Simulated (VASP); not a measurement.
GaN (space group P6_3mc, No. 186): coordinates from a relaxation with VASP Kohn-Sham DFT of a periodic cell, PBE, VASP PAW PBE potentials, recommended (VASP 6.6.1).

```yaml
crystal:
  lattice:
    - [3.16850, 0.00000, 0.00000]
    - [-1.58425, 2.74400, 0.00000]
    - [0.00000, 0.00000, 5.16262]
  atoms:
    - { symbol: Ga, position: [0.33333, 0.66667, 0.99922] }
    - { symbol: Ga, position: [0.66667, 0.33333, 0.49922] }
    - { symbol: N, position: [0.33333, 0.66667, 0.37578] }
    - { symbol: N, position: [0.66667, 0.33333, 0.87578] }
```

Bonds are taken as Ga–N below 2.2 Å. Simplification: prune 0- and 1-connected atoms, fold 2-connected ones into links.

What net does this leave?

The result is a uninodal 4-connected, three-periodic net: Ga and N are 4-connected nodes. It is the lon net, known from lonsdaleite, wurtzite and tridymite. It is a single net, without interpenetration.

```
    node  links  point symbol  coordination sequence
Ga and N      4           6^6             4 12 25 44
```

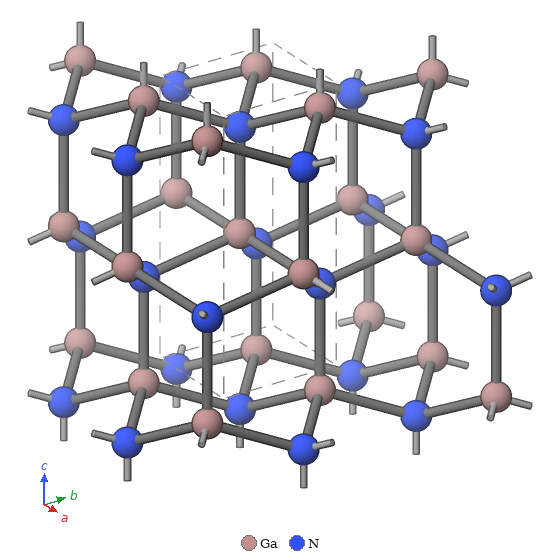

Nodes are coloured by element. Short stubs are edges that leave the cut-out.

Cost: the PBE cell relaxation behind this (4 atoms in its input) took 2.5 min of wall time on one MPI rank of Intel Xeon Platinum 8259CL (Skylake/Cascade Lake). Launch command: `mpirun -np 1 vasp_std > vasp.out`. The host was shared with other jobs, which can slow a run.

Checking the settings:

A setting needs another look in the VASP run above. ENCUT = 350 eV lies below the default cutoff (ENMAX) of the N potential. An incomplete basis shows most in the stress, where it acts as a false pressure (Pulay stress), and so also in a relaxed cell. The usual choice for stresses is about 1.3 times the largest ENMAX.

The run was repeated with this line in the INCAR, and nothing else changed:

```
ENCUT = 520
```

|  | first run | second run |
| --- | --- | --- |
| relaxed volume per atom (Å³) | 11.22 | 11.76 |
| relaxed length of the first cell vector (Å) | 3.169 | 3.219 |
| relaxed length of the third cell vector (Å) | 5.163 | 5.244 |
| gap on the k mesh (eV) | 2.00 | 1.71 |

With the change the relaxed volume per atom grows by 0.54 Å³ (4.8 %) and the gap falls by 0.29 eV. As far as this setting goes, the second run's values are the better ones. The other settings and the input cell are as before, and weren't tested.

Both runs used VASP 6.6.1, the later one in a build with local bug fixes that don't change this comparison. The second took 209 s on one core of an Intel Xeon Platinum 8259CL, on a shared host.
